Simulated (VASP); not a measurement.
## Geometry relaxation of AlFe (part 1 of 2)

System: AlFe (Pm-3m, 2 atoms in the cell).
Method: Kohn-Sham DFT of a periodic cell, PBE, VASP PAW PBE potentials, recommended, no spin polarisation (VASP 6.6.1).

The structure was built on a prototype by a generator; it need not be a known phase.

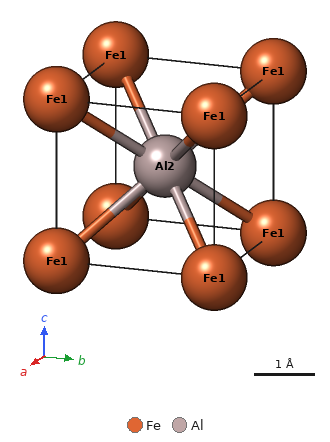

The structure as given in the input (ball-and-stick view of the cell of the calculation, seen at an oblique angle; atoms are numbered from 1 in the order of the input). Near neighbours in the crystal (not all of them lie inside the picture): Fe has 8 Al at 2.46 Å; Al has 8 Fe at 2.46 Å.

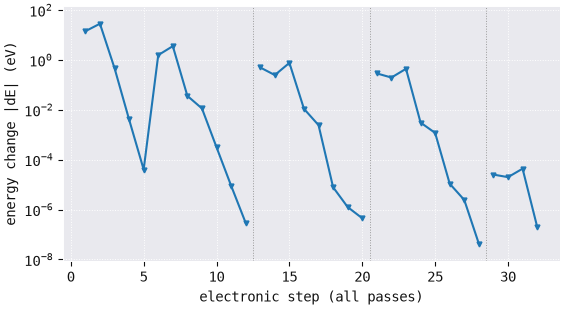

Convergence of the self-consistent field: energy change |dE| against the electronic step. Each stretch between dotted lines is the SCF of one geometry step of a relaxation. The 4 ionic steps take 4 to 12 electronic steps each. The density is held fixed in the first few steps, and dE rises again when its update begins.

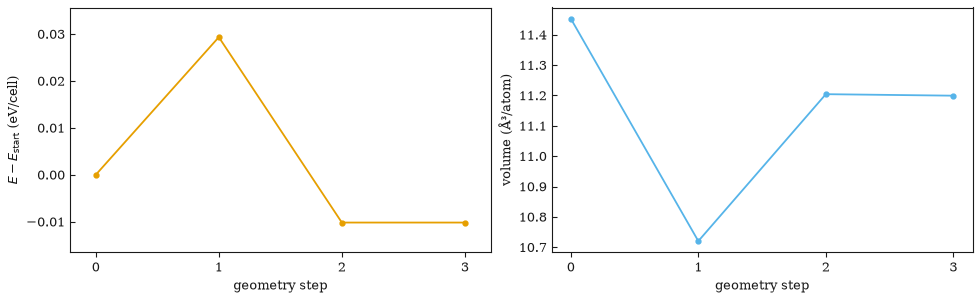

Progress of the relaxation, step by step (steps are counted from 0).

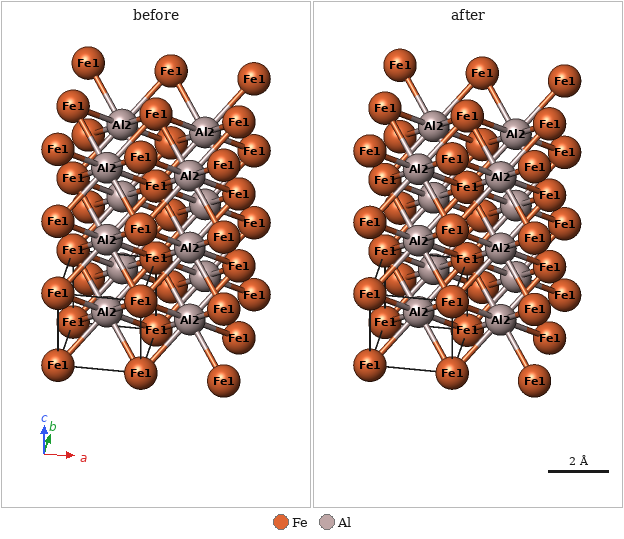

Before (left) and after (right) the relaxation, at one scale (ball-and-stick view of the cell of the calculation, repeated 2 × 2 × 3, seen at an oblique angle). No atom moves by more than 0.005 Å relative to the cell. The volume changes by −2.2 %, with a = b = c 2.840 → 2.819 Å (−0.7 %). Among the contacts that change: Fe1–Al2 2.460 → 2.441 Å. The space group stays Pm-3m (No. 221). After 3 geometry steps the energy has fallen by 10.2 meV per cell of the calculation. All forces vanish by symmetry, so only the cell relaxes. (Atoms are counted from 1 in the order of the input.)

The input and output of the run follow.

INCAR:
```
SYSTEM = AlFe
PREC     = Accurate       ! precision mode
ENCUT    = 230            ! plane-wave cutoff, eV
EDIFF    = 1E-6           ! SCF threshold, eV
ISMEAR   = 1              ! smearing method
SIGMA    = 0.1            ! smearing width, eV
LREAL    = .FALSE.        ! projectors in reciprocal space
LASPH    = .TRUE.         ! aspherical terms in the spheres
NELM     = 120            ! most SCF steps
ALGO     = Normal         ! electronic algorithm
ISIF     = 3              ! what is computed and relaxed
LWAVE    = .FALSE.        ! write WAVECAR
LCHARG   = .FALSE.        ! write CHGCAR
GGA      = PE             ! functional
IBRION   = 2              ! ionic algorithm
NSW      = 60             ! ionic steps
EDIFFG   = -0.005         ! ionic threshold
```

KPOINTS:
```
regular mesh
0
G
  14 14 14
  0 0 0
```

POSCAR:
```
AlFe
1.0
    2.8400000000      0.0000000000      0.0000000000
    0.0000000000      2.8400000000      0.0000000000
    0.0000000000      0.0000000000      2.8400000000
Fe Al
1 1
Direct
    0.0000000000      0.0000000000      0.0000000000
    0.5000000000      0.5000000000      0.5000000000
```

Launched with:
```bash
cat potpaw_PBE.64/Fe/POTCAR potpaw_PBE.64/Al/POTCAR > POTCAR
mpirun -np 1 vasp_std > vasp.out
```

OSZICAR:
```
N       E                     dE             d eps       ncg     rms          rms(c)
DAV:   1     0.141722621945E+02    0.14172E+02   -0.31783E+03  2264   0.603E+02
DAV:   2    -0.140995244554E+02   -0.28272E+02   -0.26955E+02  2166   0.135E+02
DAV:   3    -0.145693321973E+02   -0.46981E+00   -0.46682E+00  2554   0.206E+01
DAV:   4    -0.145734150639E+02   -0.40829E-02   -0.40813E-02  2532   0.187E+00
DAV:   5    -0.145734553301E+02   -0.40266E-04   -0.40264E-04  2509   0.164E-01    0.145E+01
DAV:   6    -0.161334043000E+02   -0.15599E+01   -0.71302E+01  2258   0.105E+02    0.162E+01
DAV:   7    -0.125659338849E+02    0.35675E+01   -0.33471E+01  2301   0.629E+01    0.246E+00
DAV:   8    -0.125298254692E+02    0.36108E-01   -0.21704E-01  2262   0.506E+00    0.125E+00
DAV:   9    -0.125185171739E+02    0.11308E-01   -0.30956E-02  2549   0.217E+00    0.268E-01
DAV:  10    -0.125182026465E+02    0.31453E-03   -0.10178E-03  2402   0.369E-01    0.131E-01
DAV:  11    -0.125181935853E+02    0.90613E-05   -0.17278E-05  2299   0.429E-02    0.100E-02
DAV:  12    -0.125181932939E+02    0.29133E-06   -0.29248E-06  1522   0.191E-02
   1 F= -.12518193E+02 E0= -.12518151E+02  d E =-.125182E+02
       N       E                     dE             d eps       ncg     rms          rms(c)
DAV:   1    -0.130150620421E+02   -0.49687E+00   -0.10113E+01  2255   0.507E+01    0.679E+00
DAV:   2    -0.132621690370E+02   -0.24711E+00   -0.16088E+01  2327   0.532E+01    0.707E+00
DAV:   3    -0.125021949732E+02    0.75997E+00   -0.62607E+00  2326   0.321E+01    0.101E+00
DAV:   4    -0.124912735151E+02    0.10921E-01   -0.42573E-02  2355   0.216E+00    0.399E-01
DAV:   5    -0.124888523839E+02    0.24211E-02   -0.43509E-03  2519   0.581E-01    0.889E-02
DAV:   6    -0.124888602062E+02   -0.78223E-05   -0.16192E-04  2359   0.171E-01    0.310E-02
DAV:   7    -0.124888614609E+02   -0.12547E-05   -0.58126E-06  2048   0.245E-02    0.328E-03
DAV:   8    -0.124888610144E+02    0.44648E-06   -0.45801E-07  1127   0.963E-03
   2 F= -.12488861E+02 E0= -.12488850E+02  d E =0.293323E-01
       N       E                     dE             d eps       ncg     rms          rms(c)
DAV:   1    -0.127761770919E+02   -0.28732E+00   -0.46450E+00  2227   0.342E+01    0.456E+00
DAV:   2    -0.129725716671E+02   -0.19639E+00   -0.90240E+00  2389   0.372E+01    0.539E+00
DAV:   3    -0.125326127378E+02    0.43996E+00   -0.29816E+00  2358   0.223E+01    0.553E-01
DAV:   4    -0.125295370664E+02    0.30757E-02   -0.96818E-03  2237   0.926E-01    0.338E-01
DAV:   5    -0.125283574871E+02    0.11796E-02   -0.33869E-03  2819   0.589E-01    0.461E-02
DAV:   6    -0.125283683412E+02   -0.10854E-04   -0.34711E-05  2231   0.657E-02    0.177E-02
DAV:   7    -0.125283707622E+02   -0.24211E-05   -0.42893E-06  2231   0.290E-02    0.247E-03
DAV:   8    -0.125283707197E+02    0.42529E-07   -0.55962E-08  1100   0.349E-03
   3 F= -.12528371E+02 E0= -.12528342E+02  d E =-.101774E-01
       N       E                     dE             d eps       ncg     rms          rms(c)
DAV:   1    -0.125283959732E+02   -0.25211E-04   -0.45739E-04  2234   0.335E-01    0.457E-02
DAV:   2    -0.125284158711E+02   -0.19898E-04   -0.86253E-04  2332   0.368E-01    0.537E-02
DAV:   3    -0.125283724079E+02    0.43463E-04   -0.31579E-04  2321   0.225E-01    0.553E-03
DAV:   4    -0.125283722028E+02    0.20514E-06   -0.13792E-06  1562   0.108E-02
   4 F= -.12528372E+02 E0= -.12528344E+02  d E =-.101789E-01
```

Parts of OUTCAR:
```
SYSTEM = AlFe
   PREC = Accurate
   ENCUT = 230
   EDIFF = 1E-6
   ISMEAR = 1
   LREAL = .FALSE.
   LASPH = .TRUE.
   NELM = 120
   ISIF = 3
   GGA = PE
   IBRION = 2
   NSW = 60
   EDIFFG = -0.005

 ion  position               nearest neighbor table
   1  0.000  0.000  0.000-   2 2.46   2 2.46   2 2.46   2 2.46   2 2.46   2 2.46   2 2.46   2 2.46

   2  0.500  0.500  0.500-   1 2.46   1 2.46   1 2.46   1 2.46   1 2.46   1 2.46   1 2.46   1 2.46

  LATTYP: Found a simple cubic cell.
 ALAT       =     2.8400000000

  Lattice vectors:

 A1 = (   2.8400000000,   0.0000000000,   0.0000000000)
 A2 = (   0.0000000000,   2.8400000000,   0.0000000000)
 A3 = (   0.0000000000,   0.0000000000,   2.8400000000)

Analysis of symmetry for initial positions (statically):
=====================================================================
 Subroutine PRICEL returns:
 Original cell was already a primitive cell.

 Routine SETGRP: Setting up the symmetry group for a
 simple cubic supercell.

 Subroutine GETGRP returns: Found 48 space group operations
 (whereof 48 operations were pure point group operations)
 out of a pool of 48 trial point group operations.

The static configuration has the point symmetry O_h .

Analysis of symmetry for dynamics (positions and initial velocities):
=====================================================================
 Subroutine PRICEL returns:
 Original cell was already a primitive cell.

 Routine SETGRP: Setting up the symmetry group for a
 simple cubic supercell.

 Subroutine GETGRP returns: Found 48 space group operations
 (whereof 48 operations were pure point group operations)
 out of a pool of 48 trial point group operations.

The dynamic configuration has the point symmetry O_h .

 Subroutine INISYM returns: Found 48 space group operations
 (whereof 48 operations are pure point group operations),
 and found     1 'primitive' translations

----------------------------------------------------------------------------------------

                                     Primitive cell

  volume of cell :      22.9063

  direct lattice vectors                    reciprocal lattice vectors
     2.840000000  0.000000000  0.000000000     0.352112676  0.000000000  0.000000000
     0.000000000  2.840000000  0.000000000     0.000000000  0.352112676  0.000000000
     0.000000000  0.000000000  2.840000000     0.000000000  0.000000000  0.352112676

  length of vectors
     2.840000000  2.840000000  2.840000000     0.352112676  0.352112676  0.352112676

  position of ions in fractional coordinates (direct lattice)
     0.000000000  0.000000000  0.000000000
     0.500000000  0.500000000  0.500000000

  ion indices of the primitive-cell ions
   primitive index   ion index
                 1           1
                 2           2

----------------------------------------------------------------------------------------

 KPOINTS: regular mesh

Automatic generation of k-mesh.
 Grid dimensions read from file:
 generate k-points for:   14   14   14

 Generating k-lattice:

  Cartesian coordinates                     Fractional coordinates (reciprocal lattice)
     0.025150905  0.000000000  0.000000000     0.071428571  0.000000000  0.000000000
     0.000000000  0.025150905  0.000000000     0.000000000  0.071428571  0.000000000
     0.000000000  0.000000000  0.025150905     0.000000000  0.000000000  0.071428571

  Length of vectors
     0.025150905  0.025150905  0.025150905

  Shift w.r.t. Gamma in fractional coordinates (k-lattice)
     0.000000000  0.000000000  0.000000000

 Subroutine IBZKPT returns following result:
 ===========================================

 Found    120 irreducible k-points:

 Following reciprocal coordinates:
            Coordinates               Weight
  0.000000  0.000000  0.000000      1.000000
  0.071429  0.000000  0.000000      6.000000
  0.142857  0.000000  0.000000      6.000000
  0.214286  0.000000  0.000000      6.000000
  0.285714  0.000000  0.000000      6.000000
  0.357143  0.000000  0.000000      6.000000
  0.428571  0.000000  0.000000      6.000000
  0.500000  0.000000  0.000000      3.000000
  0.071429  0.071429  0.000000     12.000000
  0.142857  0.071429  0.000000     24.000000
  0.214286  0.071429  0.000000     24.000000
  0.285714  0.071429  0.000000     24.000000
  0.357143  0.071429  0.000000     24.000000
  0.428571  0.071429  0.000000     24.000000
  0.500000  0.071429  0.000000     12.000000
  0.142857  0.142857  0.000000     12.000000
  0.214286  0.142857  0.000000     24.000000
  0.285714  0.142857  0.000000     24.000000
  0.357143  0.142857  0.000000     24.000000
  0.428571  0.142857  0.000000     24.000000
  0.500000  0.142857  0.000000     12.000000
  0.214286  0.214286  0.000000     12.000000
  0.285714  0.214286  0.000000     24.000000
  0.357143  0.214286  0.000000     24.000000
 [... further k-points ...]
   k-points           NKPTS =    120   k-points in BZ     NKDIM =    120   number of bands    NBANDS=      9
   number of dos      NEDOS =    301   number of ions     NIONS =      2
   total plane-waves  NPLWV =   2744
   dimension x,y,z NGX =    14 NGY =   14 NGZ =   14
   dimension x,y,z NGXF=    28 NGYF=   28 NGZF=   28
   ions per type =               1   1
   NGX,Y,Z   is equivalent  to a cutoff of   8.20,  8.20,  8.20 a.u.
   NGXF,Y,Z  is equivalent  to a cutoff of  16.39, 16.39, 16.39 a.u.
 SYSTEM =  AlFe
   PREC   = accura    normal or accurate (medium, high low for compatibility)
   ISTART =      0    job   : 0-new  1-cont  2-samecut
   ICHARG =      2    charge: 1-file 2-atom 10-const
   ISPIN  =      1    spin polarized calculation?
   LNONCOLLINEAR =      F non collinear calculations
   LSORBIT =      F    spin-orbit coupling
   LASPH  =      T    aspherical Exc in radial PAW
   ENCUT  =  230.0 eV  16.90 Ry    4.11 a.u.   3.51  3.51  3.51*2*pi/ulx,y,z
   NELM   =    120;   NELMIN=  2; NELMDL= -5     # of ELM steps
   EDIFF  = 0.1E-05   stopping-criterion for ELM
   LREAL  =      F    real-space projection
   EDIFFG = -.5E-02   stopping-criterion for IOM
   NSW    =     60    number of steps for IOM
   IBRION =      2    ionic relax: 0-MD 1-quasi-New 2-CG
   NFREE  =      1    steps in history (QN), initial steepest desc. (CG)
   ISIF   =      3    stress and relaxation
   ISYM   =      2    0-nonsym 1-usesym 2-fastsym
   POTIM  = 0.5000    time-step for ionic-motion
   TEBEG  =    0.0;   TEEND  =   0.0 temperature during run
   PSTRESS=    0.0 pullay stress
   NELECT =      11.0000    total number of electrons
   NUPDOWN=      -1.0000    fix difference up-down
   EMIN   =  10.00;   EMAX   =-10.00  energy-range for DOS
   EFERMI =   0.00;   METHOD = LEGACY
   ISMEAR =     1;   SIGMA  =   0.10  broadening in eV -4-tet -1-fermi 0-gaus
   EFERMI_NEDOS =   21; number of points for ismear=-14 and -15
   IALGO  =     38    algorithm
   IMIX   =      4    mixing-type and parameters
     AMIX     =   0.40;   BMIX     =  1.00
     AMIX_MAG =   1.60;   BMIX_MAG =  1.00
  volume/ion in A,a.u.               =      11.45        77.29
  Fermi-wavevector in a.u.,A,eV,Ry     =   1.281998  2.422625 22.361436  1.643519
  Thomas-Fermi vector in A             =   2.414335
   LORBIT       =      0    0 simple, 1 ext, 2 COOP (PROOUT), +10 PAW based schemes
   GGA     = PE    functional components
   LHFCALC =     F    Hartree Fock is set to
   AEXX    =    0.0000 exact exchange contribution
   IVDW    =     0    specifies the selected vdW correction
   LEPSILON=     F    determine dielectric tensor
   LRPA    =     F    only Hartree local field effects (RPA)
 conjugate gradient relaxation of ions
 non-spin polarized calculation
 Methfessel and Paxton  Order N= 1 SIGMA  =   0.10
  energy-cutoff  :      230.00
  volume of cell :       22.91
 maximum number of plane-waves:       192
   NGX =  7   NGY =  7   NGZ =  7
```

(Continued in part 2 of 2.)

Run time: the PBE cell relaxation behind this (2 atoms in its input) took 6.3 s (wall time) on one MPI rank of Intel Xeon 6975P-C (Granite Rapids). The host was shared with other jobs.

Follow-up:

There is a fault in the input of the VASP run above. ENCUT = 230 eV lies below the default cutoff (ENMAX) of the Fe potential. An incomplete basis shows most in the stress, where it acts as a false pressure (Pulay stress), and so also in a relaxed cell. The usual choice for stresses is about 1.3 times the largest ENMAX.

The run was repeated with this line in the INCAR, and nothing else changed:

```
ENCUT = 360
```

|  | first run | second run |
| --- | --- | --- |
| relaxed volume per atom (Å³) | 11.20 | 11.78 |
| relaxed length of the first cell vector (Å) | 2.819 | 2.867 |

With the change the relaxed volume per atom grows by 0.58 Å³ (5.2 %). As far as this setting goes, the second run's values are the better ones. The other settings and the input cell are as before, and weren't tested.

Both runs used VASP 6.6.1, the later one in a build with local bug fixes that don't change this comparison. The second took 14 s on one core of an Intel Xeon 6975P-C, on a shared host.
